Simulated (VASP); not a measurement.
# Ga2PN: band-structure run (part 2 of 2)

Ga2PN (R3m, 4 atoms in the cell); Kohn-Sham DFT of a periodic cell, PBEsol, VASP PAW PBE potentials, recommended, no spin polarisation (VASP 6.6.1); cutoff 200 eV, 8×8×8 k-mesh, Gaussian smearing of 0.02 eV. 

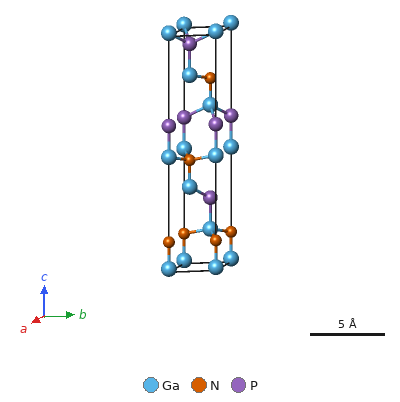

**Figure 1.** The input geometry (ball-and-stick view of the cell 3 times as large as that of the calculation, set on its symmetry axes, seen slightly off an axis).

Parts of OUTCAR, continued
```
 k-point     1 :       0.0000    0.0000    0.0000
  band No.  band energies     occupation
      1     -10.4001      2.00000
      2      -7.9427      2.00000
      3      -7.9228      2.00000
      4      -7.9228      2.00000
      5      -7.6835      2.00000
      6      -7.6835      2.00000
      7      -7.4055      2.00000
      8      -7.3886      2.00000
      9      -7.3886      2.00000
     10      -7.1941      2.00000
     11      -7.1941      2.00000
     12      -4.8935      2.00000
     13      -1.0727      2.00000
     14       4.9989      2.00000
     15       4.9989      2.00000
     16       6.7540      2.00000
     17       7.7188      2.00000
     18       9.1053      0.00000
     19       9.1053      0.00000
     20      13.6009      0.00000
     21      13.9198      0.00000
     22      13.9198      0.00000
     23      14.6365      0.00000
     24      15.0123      0.00000
     25      15.0124      0.00000
     26      16.9475      0.00000

 k-point     2 :       0.1250    0.0000   -0.0000
  band No.  band energies     occupation
      1     -10.2969      2.00000
      2      -7.9544      2.00000
      3      -7.8687      2.00000
      4      -7.8041      2.00000
      5      -7.6665      2.00000
      6      -7.6616      2.00000
      7      -7.4459      2.00000
      8      -7.3483      2.00000
      9      -7.2746      2.00000
     10      -7.1783      2.00000
     11      -7.1761      2.00000
     12      -4.7017      2.00000
     13      -0.7943      2.00000
     14       3.8574      2.00000
     15       4.7965      2.00000
     16       6.6527      2.00000
     17       7.4382      2.00000
     18       8.5143      2.00000
     19       8.7690      1.21336
     20      13.1231      0.00000
     21      13.7973      0.00000
     22      14.5301      0.00000
     23      14.6321      0.00000
     24      15.5899      0.00000
     25      15.6215      0.00000
     26      17.9344      0.00000

 k-point     3 :       0.2500    0.0000   -0.0000
  band No.  band energies     occupation
      1     -10.0659      2.00000
      2      -7.9229      2.00000
      3      -7.8066      2.00000
      4      -7.6925      2.00000
      5      -7.6204      2.00000
      6      -7.5978      2.00000
      7      -7.4884      2.00000
      8      -7.3015      2.00000
      9      -7.1966      2.00000
     10      -7.1381      2.00000
     11      -6.9862      2.00000
     12      -4.1505      2.00000
     13      -0.1114      2.00000
     14       2.1175      2.00000
     15       4.2903      2.00000
     16       4.7179      2.00000
     17       6.0344      2.00000
     18       7.5087      2.00000
     19      10.0956      0.00000
     20      12.1873      0.00000
     21      12.7242      0.00000
     22      14.6363      0.00000
     23      15.3845      0.00000
     24      16.7306      0.00000
     25      17.5118      0.00000
     26      17.7456      0.00000

 k-point     4 :       0.3750    0.0000   -0.0000
  band No.  band energies     occupation
      1      -9.8677      2.00000
      2      -7.8846      2.00000
      3      -7.7694      2.00000
      4      -7.6910      2.00000
      5      -7.5850      2.00000
      6      -7.5693      2.00000
      7      -7.4257      2.00000
      8      -7.2742      2.00000
      9      -7.2281      2.00000
     10      -7.1128      2.00000
     11      -6.5279      2.00000
     12      -3.4314      2.00000
     13      -0.0217      2.00000
     14       1.7307      2.00000
     15       2.3994      2.00000
     16       3.8146      2.00000
     17       4.8378      2.00000
     18       6.7621      2.00000
     19      10.4651      0.00000
     20      11.6420      0.00000
     21      12.3400      0.00000
     22      14.2730      0.00000
     23      15.5926      0.00000
     24      16.6357      0.00000
     25      18.0923      0.00000
     26      18.4619      0.00000

 k-point     5 :       0.5000    0.0000   -0.0000
  band No.  band energies     occupation
      1      -9.8047      2.00000
      2      -7.8685      2.00000
      3      -7.7532      2.00000
      4      -7.7315      2.00000
      5      -7.5946      2.00000
      6      -7.5580      2.00000
      7      -7.3861      2.00000
      8      -7.2722      2.00000
      9      -7.2532      2.00000
     10      -7.0944      2.00000
     11      -6.2188      2.00000
     12      -3.1256      2.00000
     13      -0.0799      2.00000
     14       0.8532      2.00000
     15       2.9986      2.00000
     16       3.5469      2.00000
     17       3.6770      2.00000
     18       6.4960      2.00000
     19      10.4680      0.00000
     20      11.4038      0.00000
     21      12.0656      0.00000
     22      14.5495      0.00000
     23      15.6260      0.00000
     24      16.4590      0.00000
     25      17.5763      0.00000
     26      18.6015      0.00000

 [... the levels of 18 k-points are left out ...]

 k-point    24 :       0.3750    0.0000    0.1250
  band No.  band energies     occupation
      1      -9.8730      2.00000
      2      -7.8967      2.00000
      3      -7.7846      2.00000
      4      -7.7082      2.00000
      5      -7.5928      2.00000
      6      -7.5562      2.00000
      7      -7.4311      2.00000
      8      -7.2827      2.00000
      9      -7.2349      2.00000
     10      -7.1176      2.00000
     11      -6.5299      2.00000
     12      -3.3274      2.00000
     13       0.0259      2.00000
     14       1.2815      2.00000
     15       2.3028      2.00000
     16       3.7323      2.00000
     17       5.4823      2.00000
     18       6.8916      2.00000
     19      10.0389      0.00000
     20      11.7757      0.00000
     21      12.5845      0.00000
     22      13.9655      0.00000
     23      15.2095      0.00000
     24      16.4319      0.00000
     25      18.5084      0.00000
     26      19.0240      0.00000

 [... further k-points ...]

------------------------ aborting loop because EDIFF is reached ----------------------------------------

  FORCE on cell =-STRESS in cart. coord.  units (eV):
  Direction    XX          YY          ZZ          XY          YZ          ZX
  --------------------------------------------------------------------------------------
  -------------------------------------------------------------------------------------
  Total      -13.7653145    -13.7653145    -13.7653145      0.4870093     -0.4870093     -0.4870093
  in kB     -438.3092042   -438.3092042   -438.3092042     15.5071415    -15.5071415    -15.5071415
  external PRESSURE =    -438.3092042 kB  Pullay stress =       0.0000000 kB

 VOLUME and BASIS-vectors are now :
 -----------------------------------------------------------------------------
  energy-cutoff  :      200.00
  volume of cell :       50.32
      direct lattice vectors                 reciprocal lattice vectors
     0.000000000 -2.307911783 -2.307911783     0.109144822 -0.324147302 -0.109144822
    -2.307911783  0.000000000 -2.307911783    -0.324147302  0.109144822 -0.109144822
     2.379578643  2.379578643 -4.687490426     0.105857658  0.105857658 -0.105857658

 POSITION                                       TOTAL-FORCE (eV/Angst)
 -----------------------------------------------------------------------------------
     -0.07771     -0.07771     -4.53811        -0.033935     -0.033935      0.033935
     -2.17519     -2.17519     -4.74855        -0.029290     -0.029290      0.029290
     -1.10329     -1.10329     -5.82045         0.098805      0.098805     -0.098805
      1.17369      1.17369     -5.78952        -0.035580     -0.035580      0.035580
 -----------------------------------------------------------------------------------
    total drift:                                0.001255      0.001255     -0.001819

  FREE ENERGIE OF THE ION-ELECTRON SYSTEM (eV)
  ---------------------------------------------------
  free  energy   TOTEN  =       -20.1212368974 eV

  energy  without entropy=      -20.1210685476  energy(sigma->0) =      -20.12115272
```

CONTCAR
```
Ga2PN
   1.00000000000000
     0.0000000000000000   -2.3079117827000002   -2.3079117827000002
    -2.3079117827000002    0.0000000000000000   -2.3079117827000002
     2.3795786430999999    2.3795786430999999   -4.6874904258000001
  Ga              N               P
     2     1     1
Direct
     0.5120196714798908    0.5120196714798908    0.4639409855603276
     0.9859502018284303    0.9859502018284303    0.0421493945147020
     0.8724811406146387    0.8724811406146387    0.3825565781560911
     0.3795489860770402    0.3795489860770402    0.8613530417688722

  0.00000000E+00  0.00000000E+00  0.00000000E+00
  0.00000000E+00  0.00000000E+00  0.00000000E+00
  0.00000000E+00  0.00000000E+00  0.00000000E+00
  0.00000000E+00  0.00000000E+00  0.00000000E+00
```

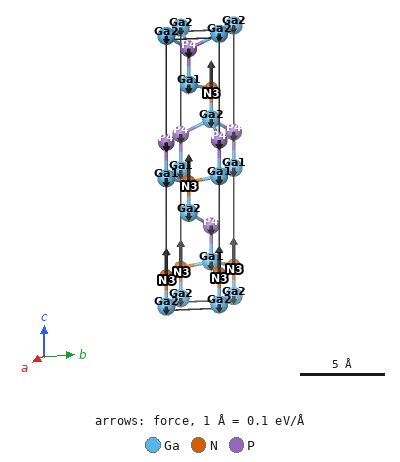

**Figure 2.** Forces on the atoms as black arrows (ball-and-stick view of the cell 3 times as large as that of the calculation, set on its symmetry axes, seen slightly off an axis; atoms are numbered from 1 in the order of the input). The largest act on N3 (0.17 eV/Å); P4 (0.06 eV/Å); Ga1 (0.06 eV/Å). The geometry is not a stationary point of this energy.

The run was set up as follows.

INCAR
```
PREC     = Accurate       # precision mode
ENCUT    = 200            # plane-wave cutoff, eV
EDIFF    = 1E-6           # SCF threshold, eV
ISMEAR   = 0              # smearing method
SIGMA    = 0.02           # smearing width, eV
LREAL    = False          # projectors in reciprocal space
LASPH    = True           # aspherical terms in the spheres
NELM     = 60             # most SCF steps
ALGO     = Normal         # electronic algorithm
ISIF     = 2              # what is computed and relaxed
LWAVE    = False          # write WAVECAR
LCHARG   = False          # write CHGCAR
GGA      = PS             # functional
NBANDS   = 26             # bands
```

KPOINTS
```
Automatic mesh
0
Gamma
  8 8 8
```

KPOINTS_OPT
```
path GLB1,BZGX,QFP1Z,LP
10
line-mode
reciprocal
 0.0000000000  0.0000000000  0.0000000000  G
 0.0000000000 -0.5000000000  0.0000000000  L

 0.0000000000 -0.5000000000  0.0000000000  L
 0.3750000000 -0.3125000000  0.1875000000  B1

 0.3125000000 -0.3125000000  0.5000000000  B
 0.0000000000  0.0000000000  0.5000000000  Z

 0.0000000000  0.0000000000  0.5000000000  Z
 0.0000000000  0.0000000000  0.0000000000  G

 0.0000000000  0.0000000000  0.0000000000  G
 0.3437500000 -0.3437500000  0.0000000000  X

 0.3437500000 -0.3125000000  0.3437500000  Q
 0.5000000000  0.0000000000  0.5000000000  F

 0.5000000000  0.0000000000  0.5000000000  F
 0.4687500000  0.0000000000  0.6562500000  P1

 0.4687500000  0.0000000000  0.6562500000  P1
 0.0000000000  0.0000000000  0.5000000000  Z

 0.0000000000 -0.5000000000  0.0000000000  L
 0.0000000000 -0.4687500000  0.3437500000  P
```

POSCAR
```
Ga2PN                                   
1.0
   -0.0000000000     -2.3079117827     -2.3079117827
   -2.3079117827     -0.0000000000     -2.3079117827
    2.3795786431      2.3795786431     -4.6874904258
  Ga              N               P             
     2     1     1
Direct
     0.5120196714798906    0.5120196714798907    0.4639409855603284
     0.9859502018284324    0.9859502018284324    0.0421493945147032
     0.8724811406146356    0.8724811406146356    0.3825565781560937
     0.3795489860770419    0.3795489860770419    0.8613530417688752
```

Launch command:
```bash
cat potpaw_PBE.64/Ga_d/POTCAR potpaw_PBE.64/N/POTCAR potpaw_PBE.64/P/POTCAR > POTCAR
mpirun -np 1 vasp_std > vasp.out
```

Summary

- outcome: converged
- space group (tolerance 0.01 Å): R3m (160)
- electrons treated: 36
- free energy: −20.1212 eV
- Fermi energy of the self-consistent step: 8.773 eV
- gap on the k-point mesh: none (metallic)
- gap on the band path: 0.00 eV
- pressure: −43.83 GPa
- largest force (length of the vector): 0.171 eV/Å
- hardware: 1 thread of AMD EPYC (Zen 5), 64 GiB of memory available, shared host
- wall time: 20 s
- peak memory: 0.12 GiB

Notes

The cell is under a tension of 44 GPa at this level, so it is not at its volume of zero pressure.

Follow-up:

A setting needs another look in the VASP run above. ENCUT = 200 eV lies below the default cutoff (ENMAX) of the N potential. An incomplete basis shows most in the stress, where it acts as a false pressure (Pulay stress), and so also in a relaxed cell. The usual choice for stresses is about 1.3 times the largest ENMAX.

The run was repeated with this line in the INCAR, all else as before:

```
ENCUT = 520
```

|  | first run | second run |
| --- | --- | --- |
| pressure (GPa) | -43.83 | 36.73 |
| largest force on an atom (eV/Å) | 0.171 | 0.111 |

With the change the pressure rises by 80.56 GPa and the largest force falls by 0.060 eV/Å. As far as this setting goes, the second run's values are the better ones. The other settings and the input cell are as before, and weren't tested. The first pressure is no guide to how far the cell lies from equilibrium.

Both runs used VASP 6.6.1, the later one in a build with local bug fixes that don't change this comparison. The second took 55 s on one core of an Intel Xeon 6975P-C, on a shared host.
